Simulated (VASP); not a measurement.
**Run report: Al₃InSb₄, geometry relaxation (part 3 of 4)**

Al₃InSb₄ (Cm, 8 atoms in the cell); Kohn-Sham DFT of a periodic cell, PBEsol, VASP PAW PBE potentials, recommended, no spin polarisation (VASP 6.6.1); cutoff 200 eV, 8×8×5 k-mesh, Gaussian smearing of 0.02 eV. 

Geometry of the input (Å; fractional positions):
```
0.0000  -3.1485  -3.1485
3.1485  6.2971  -3.1485
6.2971  -3.1485  3.1485
In 0.7500  0.5000  0.2500
Al 0.5000  -0.0000  0.5000
Al 0.2500  0.5000  0.7500
Al 0.0000  0.0000  0.0000
Sb 0.8125  0.6250  0.9375
Sb 0.5625  0.1250  0.1875
Sb 0.3125  0.6250  0.4375
Sb 0.0625  0.1250  0.6875
```

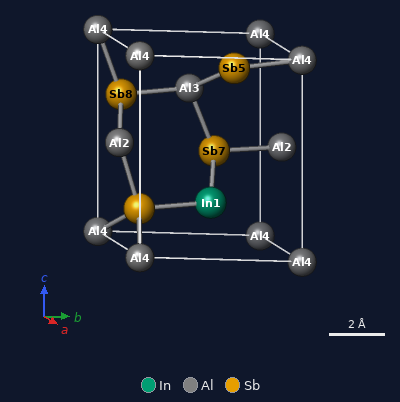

Figure 1. The geometry at step 6, counting from 0 (ball-and-stick view of the cell of the calculation, seen slightly off an axis; atoms are numbered from 1 in the order of the input).

## Parts of OUTCAR, continued
```
 -----------------------------------------------------------------------------
  energy-cutoff  :      200.00
  volume of cell :      237.53
      direct lattice vectors                 reciprocal lattice vectors
     0.000000000 -3.097264042 -3.097264042     0.040365160 -0.121059023 -0.201806572
     3.096861534  6.192670087 -3.095406044     0.080730319  0.080747549 -0.080747549
     6.192671653 -3.095675142  3.095675142     0.121109179 -0.040380629  0.040380629

 POSITION                                       TOTAL-FORCE (eV/Angst)
 -----------------------------------------------------------------------------------
      3.08456     -0.00294     -3.09433        -0.004899     -0.007919      0.007919
      3.13552     -3.09048     -0.00678         0.002206     -0.000545      0.000545
      6.19554     -0.00525      0.00525         0.003985      0.003858     -0.003858
      9.25831      0.00149     -3.09876         0.006471      0.003078     -0.003078
      7.67563     -1.49881     -1.59845         0.000550     -0.002076      0.002076
      1.48074     -1.61667     -1.48059        -0.002530      0.004549     -0.004549
      4.76330      1.55110     -1.55110        -0.000069      0.005288     -0.005288
      4.66061     -1.53192      1.53192        -0.005715     -0.006234      0.006234
 -----------------------------------------------------------------------------------
    total drift:                                0.000529     -0.001569      0.001388

  FREE ENERGIE OF THE ION-ELECTRON SYSTEM (eV)
  ---------------------------------------------------
  free  energy   TOTEN  =       -34.2276087148 eV

  energy  without entropy=      -34.2276087148  energy(sigma->0) =      -34.22760871

--------------------------------------- Ionic step       17  -------------------------------------------

 number of electron      42.0000002 magnetization

 Free energy of the ion-electron system (eV)
  ---------------------------------------------------
  ext. energy  EPLUGINS =         0.00000000
  ---------------------------------------------------
  free energy    TOTEN  =       -34.22762095 eV

  energy without entropy =      -34.22762095  energy(sigma->0) =      -34.22762095

 E-fermi :   5.0804     XC(G=0):  -8.8880

 val. band max:        4.9941684335   @ k =   0.0000   0.0000   0.0000
 cond. band min:       5.9096635372   @ k =   0.0000   0.5000   0.0000
 fundamental gap:      0.9154951037
 Fermi energy:         5.0804255950

 k-point     1 :       0.0000    0.0000    0.0000
  band No.  band energies     occupation
      1      -9.4836      2.00000
      2      -9.4623      2.00000
      3      -9.4380      2.00000
      4      -9.3746      2.00000
      5      -9.3678      2.00000
      6      -5.9076      2.00000
      7      -4.4834      2.00000
      8      -4.2813      2.00000
      9      -4.1812      2.00000
     10      -0.6814      2.00000
     11      -0.3070      2.00000
     12      -0.2337      2.00000
     13       2.1367      2.00000
     14       2.1728      2.00000
     15       3.0902      2.00000
     16       3.2241      2.00000
     17       3.9508      2.00000
     18       3.9894      2.00000
     19       4.8968      2.00000
     20       4.9432      2.00000
     21       4.9942      2.00000
     22       6.0393      0.00000
     23       6.1039      0.00000
     24       6.5965      0.00000
     25       6.9056      0.00000
     26       7.9760      0.00000

 k-point     2 :       0.1250    0.0000    0.0000
  band No.  band energies     occupation
      1      -9.4825      2.00000
      2      -9.4601      2.00000
      3      -9.4399      2.00000
      4      -9.3723      2.00000
      5      -9.3664      2.00000
      6      -5.8002      2.00000
      7      -4.4296      2.00000
      8      -4.2509      2.00000
      9      -4.1035      2.00000
     10      -0.5964      2.00000
     11      -0.3092      2.00000
     12      -0.2358      2.00000
     13       1.9769      2.00000
     14       2.0685      2.00000
     15       2.7684      2.00000
     16       3.0670      2.00000
     17       3.2564      2.00000
     18       3.7777      2.00000
     19       3.8540      2.00000
     20       4.6085      2.00000
     21       4.8156      2.00000
     22       6.7613      0.00000
     23       6.8667      0.00000
     24       7.3534      0.00000
     25       7.6602      0.00000
     26       7.9015      0.00000

 k-point     3 :       0.2500    0.0000    0.0000
  band No.  band energies     occupation
      1      -9.4856      2.00000
      2      -9.4564      2.00000
      3      -9.4415      2.00000
      4      -9.3686      2.00000
      5      -9.3680      2.00000
      6      -5.4893      2.00000
      7      -4.2832      2.00000
      8      -4.1440      2.00000
      9      -3.9798      2.00000
     10      -0.5007      2.00000
     11      -0.2977      2.00000
     12      -0.2794      2.00000
     13       1.6170      2.00000
     14       1.7598      2.00000
     15       2.1541      2.00000
     16       2.3201      2.00000
     17       2.6844      2.00000
     18       3.2561      2.00000
     19       3.3588      2.00000
     20       3.8617      2.00000
     21       4.4850      2.00000
     22       7.0865      0.00000
     23       7.3350      0.00000
     24       7.6123      0.00000
     25       7.9574      0.00000
     26       8.2219      0.00000

 k-point     4 :       0.3750    0.0000    0.0000
  band No.  band energies     occupation
      1      -9.4954      2.00000
      2      -9.4576      2.00000
      3      -9.4396      2.00000
      4      -9.3764      2.00000
      5      -9.3664      2.00000
      6      -5.0174      2.00000
      7      -4.1325      2.00000
      8      -4.0811      2.00000
      9      -3.9411      2.00000
     10      -0.5336      2.00000
     11      -0.3786      2.00000
     12      -0.2851      2.00000
     13       0.9800      2.00000
     14       1.5076      2.00000
     15       1.8214      2.00000
     16       1.8863      2.00000
     17       2.7175      2.00000
     18       2.9575      2.00000
     19       3.0457      2.00000
     20       3.1769      2.00000
     21       4.0154      2.00000
     22       6.7444      0.00000
     23       7.4718      0.00000
     24       7.9072      0.00000
     25       8.1540      0.00000
     26       8.2704      0.00000

 k-point     5 :       0.5000    0.0000    0.0000
  band No.  band energies     occupation
      1      -9.5004      2.00000
      2      -9.4577      2.00000
      3      -9.4371      2.00000
      4      -9.3787      2.00000
      5      -9.3635      2.00000
      6      -4.5122      2.00000
      7      -4.4628      2.00000
      8      -3.9954      2.00000
      9      -3.9020      2.00000
     10      -0.5162      2.00000
     11      -0.4649      2.00000
     12      -0.0031      2.00000
     13       0.1045      2.00000
     14       1.7160      2.00000
     15       1.8028      2.00000
     16       2.2878      2.00000
     17       2.3635      2.00000
     18       2.6382      2.00000
     19       2.6896      2.00000
     20       3.4022      2.00000
     21       3.5324      2.00000
     22       7.3338      0.00000
     23       7.4034      0.00000
     24       7.6270      0.00000
     25       7.7837      0.00000
     26       8.3850      0.00000

 [... the levels of 18 k-points are left out ...]

 k-point    24 :       0.2500    0.0000    0.2000
  band No.  band energies     occupation
      1      -9.4862      2.00000
      2      -9.4584      2.00000
      3      -9.4417      2.00000
      4      -9.3688      2.00000
      5      -9.3655      2.00000
      6      -5.3960      2.00000
      7      -4.4774      2.00000
      8      -4.2565      2.00000
      9      -3.8248      2.00000
     10      -0.5617      2.00000
     11      -0.3003      2.00000
     12       0.1218      2.00000
     13       1.6451      2.00000
     14       1.8050      2.00000
     15       1.9167      2.00000
     16       2.0982      2.00000
     17       2.2842      2.00000
     18       3.2317      2.00000
     19       3.7998      2.00000
     20       4.3267      2.00000
     21       4.4582      2.00000
     22       6.5248      0.00000
     23       6.8075      0.00000
     24       7.2855      0.00000
     25       8.5501      0.00000
     26       8.6559      0.00000

 [... further k-points ...]

------------------------ aborting loop because EDIFF is reached ----------------------------------------

  FORCE on cell =-STRESS in cart. coord.  units (eV):
  Direction    XX          YY          ZZ          XY          YZ          ZX
  --------------------------------------------------------------------------------------
  -------------------------------------------------------------------------------------
  Total       -0.0366871     -0.0452322     -0.0452322     -0.0072990     -0.0240748      0.0072990
  in kB       -0.2474043     -0.3050295     -0.3050295     -0.0492221     -0.1623516      0.0492220
  external PRESSURE =      -0.2858211 kB  Pullay stress =       0.0000000 kB

 VOLUME and BASIS-vectors are now :
 -----------------------------------------------------------------------------
  energy-cutoff  :      200.00
  volume of cell :      237.58
      direct lattice vectors                 reciprocal lattice vectors
     0.000000000 -3.097567970 -3.097567970     0.040360224 -0.121044585 -0.201789332
     3.097291154  6.192957779 -3.095389810     0.080720447  0.080744747 -0.080744747
     6.193123315 -3.095629770  3.095629770     0.121099683 -0.040381884  0.040381884

 POSITION                                       TOTAL-FORCE (eV/Angst)
 -----------------------------------------------------------------------------------
      3.08419     -0.00416     -3.09341         0.003203     -0.003653      0.003653
      3.13652     -3.09021     -0.00735        -0.000554     -0.001447      0.001447
      6.19621     -0.00432      0.00432         0.003182      0.001908     -0.001908
      9.25892      0.00146     -3.09903         0.005046      0.000215     -0.000215
      7.67660     -1.49964     -1.59793         0.000025      0.002242     -0.002242
      1.48045     -1.61694     -1.48063        -0.004012      0.001180     -0.001180
      4.76360      1.55198     -1.55198        -0.001994      0.003362     -0.003362
      4.66137     -1.53171      1.53171        -0.004898     -0.003809      0.003809
 -----------------------------------------------------------------------------------
    total drift:                                0.000776     -0.000962      0.000774

  FREE ENERGIE OF THE ION-ELECTRON SYSTEM (eV)
  ---------------------------------------------------
  free  energy   TOTEN  =       -34.2276209466 eV

  energy  without entropy=      -34.2276209466  energy(sigma->0) =      -34.22762095

 reached required accuracy - stopping structural energy minimisation
```

## CONTCAR
```
Al3InSb4
   1.00000000000000
     0.0000000000000000   -3.0975679695832650   -3.0975679695832650
     3.0972911544983788    6.1929577794880935   -3.0953898099048280
     6.1931233151806424   -3.0956297701390700    3.0956297701390700
  In              Al              Sb
     1     3     4
Direct
     0.7491987013796372    0.4983974027592748    0.2487443403025307
     0.5021282355593912    0.0042564711187822    0.5043231048455736
     0.2497314150942916    0.4994628301885832    0.7507077338487145
     0.9988658784208718    0.9977317568417436    0.9960488853573719
     0.8137973893693187    0.6275947787386377    0.9256641522207445
     0.5542480153446854    0.1084960306893711    0.1847864540321393
     0.3175741776746586    0.6351483553493171    0.4515274124006494
     0.0644561871571453    0.1289123743142906    0.6881979169922759

  0.00000000E+00  0.00000000E+00  0.00000000E+00
  0.00000000E+00  0.00000000E+00  0.00000000E+00
  0.00000000E+00  0.00000000E+00  0.00000000E+00
  0.00000000E+00  0.00000000E+00  0.00000000E+00
  0.00000000E+00  0.00000000E+00  0.00000000E+00
  0.00000000E+00  0.00000000E+00  0.00000000E+00
  0.00000000E+00  0.00000000E+00  0.00000000E+00
  0.00000000E+00  0.00000000E+00  0.00000000E+00
```

## Trajectory as extended XYZ (Å, eV, eV/Å), 17 frames, from step=0 to step=16
```
8
Lattice="0.0000 -3.1485 -3.1485 3.1485 6.2971 -3.1485 6.2971 -3.1485 3.1485" Properties=species:S:1:pos:R:3:forces:R:3 step=0 energy=-33.95337
In    3.1485    0.0000   -3.1485    0.0331   0.0063  -0.0063
Al    3.1485   -3.1485    0.0000   -0.0134  -0.0168   0.0168
Al    6.2971    0.0000    0.0000   -0.0028   0.0256  -0.0256
Al    0.0000    0.0000    0.0000   -0.0180  -0.0155   0.0155
Sb    7.8714   -1.5743   -1.5743   -0.5126   0.5070  -0.5070
Sb    1.5743   -1.5743   -1.5743   -0.5091  -0.5132   0.5132
Sb    4.7228    1.5743   -1.5743    1.0182  -0.0028   0.0028
Sb    4.7228   -1.5743    1.5743    0.0046   0.0092  -0.0092
8
Lattice="0.0000 -3.0605 -3.0605 3.0598 6.1202 -3.0596 6.1197 -3.0600 3.0600" Properties=species:S:1:pos:R:3:forces:R:3 step=1 energy=-34.09272
In    3.0614    0.0000   -3.0605   -0.0750   0.0176  -0.0176
Al    6.1190    3.0591   -3.0591    0.1281   0.0157  -0.0157
Al    6.1195    0.0012   -0.0012   -0.0085  -0.0564   0.0564
Al    9.1787   -0.0011   -3.0595   -0.0873   0.0215  -0.0215
Sb    7.6256   -1.5065   -1.5540   -0.3576   0.3285  -0.3285
Sb    1.5061   -1.5543   -1.5062   -0.3473  -0.3583   0.3583
Sb    4.6375    1.5298   -1.5298    0.7206  -0.0118   0.0118
Sb    4.5900   -1.5296    1.5296    0.0271   0.0434  -0.0434
8
Lattice="0.0000 -3.0884 -3.0884 3.0879 6.1762 -3.0878 6.1759 -3.0880 3.0880" Properties=species:S:1:pos:R:3:forces:R:3 step=2 energy=-34.13257
In    3.0890    0.0000   -3.0884   -0.0347   0.0141  -0.0141
Al    6.1754    3.0874   -3.0874    0.0738   0.0002  -0.0002
Al    6.1757    0.0008   -0.0008   -0.0076  -0.0207   0.0207
Al    9.2632   -0.0007   -3.0877   -0.0657   0.0051  -0.0051
Sb    7.7034   -1.5281   -1.5603   -0.4132   0.3931  -0.3931
Sb    1.5277   -1.5606   -1.5278   -0.4051  -0.4142   0.4142
Sb    4.6643    1.5439   -1.5439    0.8335  -0.0091   0.0091
Sb    4.6320   -1.5437    1.5437    0.0191   0.0315  -0.0315
8
Lattice="-0.0000 -3.0931 -3.0931 3.0920 6.1831 -3.0900 6.1849 -3.0913 3.0913" Properties=species:S:1:pos:R:3:forces:R:3 step=3 energy=-34.20272
In    3.0920   -0.0002   -3.0929   -0.0660   0.0212  -0.0212
Al    3.0952   -3.0929   -0.0002    0.1705   0.0282  -0.0282
Al    6.1842   -0.0001    0.0001    0.0015  -0.0803   0.0803
Al    9.2732   -0.0017   -3.0914   -0.1040   0.0309  -0.0309
Sb    7.6912   -1.5084   -1.5848   -0.1845   0.1424  -0.1424
Sb    1.5071   -1.5863   -1.5068   -0.1729  -0.1823   0.1823
Sb    4.7177    1.5449   -1.5449    0.3219  -0.0122   0.0122
Sb    4.6397   -1.5439    1.5439    0.0337   0.0521  -0.0521
8
Lattice="-0.0000 -3.0968 -3.0968 3.0953 6.1885 -3.0917 6.1919 -3.0939 3.0939" Properties=species:S:1:pos:R:3:forces:R:3 step=4 energy=-34.21868
In    3.0944   -0.0004   -3.0964   -0.0717   0.0280  -0.0280
Al    3.1012   -3.0961   -0.0007    0.2456   0.0547  -0.0547
Al    6.1908   -0.0008    0.0008    0.0119  -0.1323   0.1323
Al    9.2810   -0.0025   -3.0943   -0.1300   0.0512  -0.0512
Sb    7.6817   -1.4930   -1.6038   -0.0266  -0.0332   0.0332
Sb    1.4910   -1.6063   -1.4905   -0.0142  -0.0241   0.0241
Sb    4.7592    1.5456   -1.5456   -0.0603  -0.0127   0.0127
Sb    4.6456   -1.5440    1.5440    0.0452   0.0684  -0.0684
8
Lattice="-0.0000 -3.0977 -3.0977 3.0982 6.1973 -3.0996 6.1978 -3.0994 3.0994" Properties=species:S:1:pos:R:3:forces:R:3 step=5 energy=-34.22439
In    3.0935    0.0035   -3.1011   -0.0596   0.0112  -0.0112
Al    3.1172   -3.0965   -0.0012    0.1131   0.0153  -0.0153
Al    6.1973   -0.0078    0.0078   -0.0013  -0.0484   0.0484
Al    9.2829    0.0025   -3.1002   -0.0965   0.0240  -0.0240
Sb    7.6865   -1.4940   -1.6037   -0.0117  -0.0228   0.0228
Sb    1.4905   -1.6093   -1.4884   -0.0011  -0.0117   0.0117
Sb    4.7630    1.5477   -1.5477    0.0094  -0.0028   0.0028
Sb    4.6524   -1.5432    1.5432    0.0477   0.0351  -0.0351
8
Lattice="-0.0000 -3.0982 -3.0982 3.0999 6.2024 -3.1042 6.2013 -3.1027 3.1027" Properties=species:S:1:pos:R:3:forces:R:3 step=6 energy=-34.22525
In    3.0930    0.0057   -3.1039   -0.0520   0.0013  -0.0013
Al    3.1266   -3.0967   -0.0015    0.0365  -0.0063   0.0063
Al    6.2012   -0.0119    0.0119   -0.0075   0.0004  -0.0004
Al    9.2840    0.0054   -3.1036   -0.0768   0.0082  -0.0082
Sb    7.6892   -1.4945   -1.6037   -0.0034  -0.0167   0.0167
Sb    1.4902   -1.6111   -1.4871    0.0062  -0.0043   0.0043
Sb    4.7652    1.5489   -1.5489    0.0483   0.0023  -0.0023
Sb    4.6565   -1.5427    1.5427    0.0487   0.0152  -0.0152
8
Lattice="-0.0000 -3.0945 -3.0945 3.0932 6.1851 -3.0906 6.1875 -3.0922 3.0922" Properties=species:S:1:pos:R:3:forces:R:3 step=7 energy=-34.22627
In    3.0809    0.0034   -3.0979    0.0202  -0.0162   0.0162
Al    3.1295   -3.0883   -0.0062   -0.0166  -0.0169   0.0169
Al    6.1874   -0.0158    0.0158    0.0298   0.0497  -0.0497
Al    9.2550    0.0043   -3.0988    0.0098  -0.0154   0.0154
Sb    7.6705   -1.4940   -1.6005   -0.0356   0.0018  -0.0018
Sb    1.4861   -1.6107   -1.4838   -0.0334  -0.0075   0.0075
Sb    4.7572    1.5436   -1.5436    0.0287   0.0110  -0.0110
Sb    4.6504   -1.5344    1.5344   -0.0030  -0.0066   0.0066
8
Lattice="-0.0000 -3.0959 -3.0959 3.0957 6.1915 -3.0956 6.1926 -3.0961 3.0961" Properties=species:S:1:pos:R:3:forces:R:3 step=8 energy=-34.22680
In    3.0854    0.0042   -3.1001   -0.0074  -0.0095   0.0095
Al    3.1284   -3.0914   -0.0045    0.0032  -0.0130   0.0130
Al    6.1924   -0.0144    0.0144    0.0157   0.0311  -0.0311
Al    9.2657    0.0047   -3.1006   -0.0223  -0.0065   0.0065
Sb    7.6774   -1.4942   -1.6017   -0.0235  -0.0052   0.0052
Sb    1.4876   -1.6109   -1.4850   -0.0186  -0.0062   0.0062
Sb    4.7601    1.5455   -1.5455    0.0361   0.0077  -0.0077
Sb    4.6526   -1.5374    1.5374    0.0168   0.0016  -0.0016
8
Lattice="-0.0000 -3.0970 -3.0970 3.0963 6.1912 -3.0942 6.1935 -3.0954 3.0954" Properties=species:S:1:pos:R:3:forces:R:3 step=9 energy=-34.22706
In    3.0852    0.0030   -3.1000    0.0093  -0.0101   0.0101
Al    3.1298   -3.0923   -0.0047    0.0099  -0.0018   0.0018
Al    6.1943   -0.0129    0.0129    0.0118   0.0187  -0.0187
Al    9.2655    0.0038   -3.1008   -0.0089  -0.0089   0.0089
Sb    7.6773   -1.4950   -1.6020   -0.0143  -0.0045   0.0045
Sb    1.4868   -1.6118   -1.4852   -0.0189  -0.0094   0.0094
Sb    4.7631    1.5457   -1.5457    0.0030   0.0078  -0.0078
Sb    4.6546   -1.5368    1.5368    0.0081   0.0081  -0.0081
8
Lattice="0.0000 -3.0978 -3.0978 3.0968 6.1910 -3.0932 6.1942 -3.0950 3.0950" Properties=species:S:1:pos:R:3:forces:R:3 step=10 energy=-34.22711
In    3.0850    0.0021   -3.0999    0.0204  -0.0105   0.0105
Al    3.1307   -3.0929   -0.0049    0.0148   0.0062  -0.0062
Al    6.1956   -0.0118    0.0118    0.0092   0.0100  -0.0100
Al    9.2653    0.0031   -3.1009    0.0005  -0.0106   0.0106
Sb    7.6772   -1.4956   -1.6022   -0.0078  -0.0040   0.0040
Sb    1.4862   -1.6125   -1.4853   -0.0191  -0.0116   0.0116
Sb    4.7652    1.5458   -1.5458   -0.0201   0.0079  -0.0079
Sb    4.6559   -1.5363    1.5363    0.0022   0.0126  -0.0126
8
Lattice="0.0000 -3.0965 -3.0965 3.0964 6.1918 -3.0952 6.1939 -3.0960 3.0960" Properties=species:S:1:pos:R:3:forces:R:3 step=11 energy=-34.22727
In    3.0852    0.0023   -3.0989    0.0037  -0.0102   0.0102
Al    3.1318   -3.0929   -0.0037    0.0050   0.0118  -0.0118
Al    6.1962   -0.0105    0.0105   -0.0087   0.0035  -0.0035
Al    9.2635    0.0034   -3.1000   -0.0054  -0.0071   0.0071
Sb    7.6754   -1.4955   -1.6010    0.0142  -0.0067   0.0067
Sb    1.4845   -1.6128   -1.4837   -0.0018  -0.0099   0.0099
Sb    4.7653    1.5469   -1.5469   -0.0172   0.0068  -0.0068
Sb    4.6566   -1.5361    1.5361    0.0101   0.0118  -0.0118
```

(Continued in part 4 of 4.)

The PBEsol cell relaxation behind this (8 atoms in its input) took 4.2 min (wall time) on 2 MPI ranks of AMD EPYC 9R45 (Zen 5). The command was `mpirun -np 2 vasp_std > vasp.out`. The host was shared with other jobs, which can slow a run.

A second look at the settings:

There is a fault in the input of the VASP run above. ENCUT = 200 eV lies below the default cutoff (ENMAX) of the In_d potential. An incomplete basis shows most in the stress, where it acts as a false pressure (Pulay stress), and so also in a relaxed cell. The usual choice for stresses is about 1.3 times the largest ENMAX.

The run was repeated with this line in the INCAR, and nothing else changed:

```
ENCUT = 320
```

|  | first run | second run |
| --- | --- | --- |
| relaxed volume per atom (Å³) | 29.70 | 30.51 |
| relaxed length of the first cell vector (Å) | 4.381 | 4.420 |
| relaxed length of the second cell vector (Å) | 7.585 | 7.654 |
| relaxed length of the third cell vector (Å) | 7.584 | 7.653 |

With the change the relaxed volume per atom grows by 0.81 Å³ (2.7 %). As far as this setting goes, the second run's values are the better ones. The other settings and the input cell are as before, and weren't tested.

Both runs used VASP 6.6.1, the later one in a build with local bug fixes that don't change this comparison. The second took 17 min on one core of an Intel Xeon 6975P-C, on a shared host.
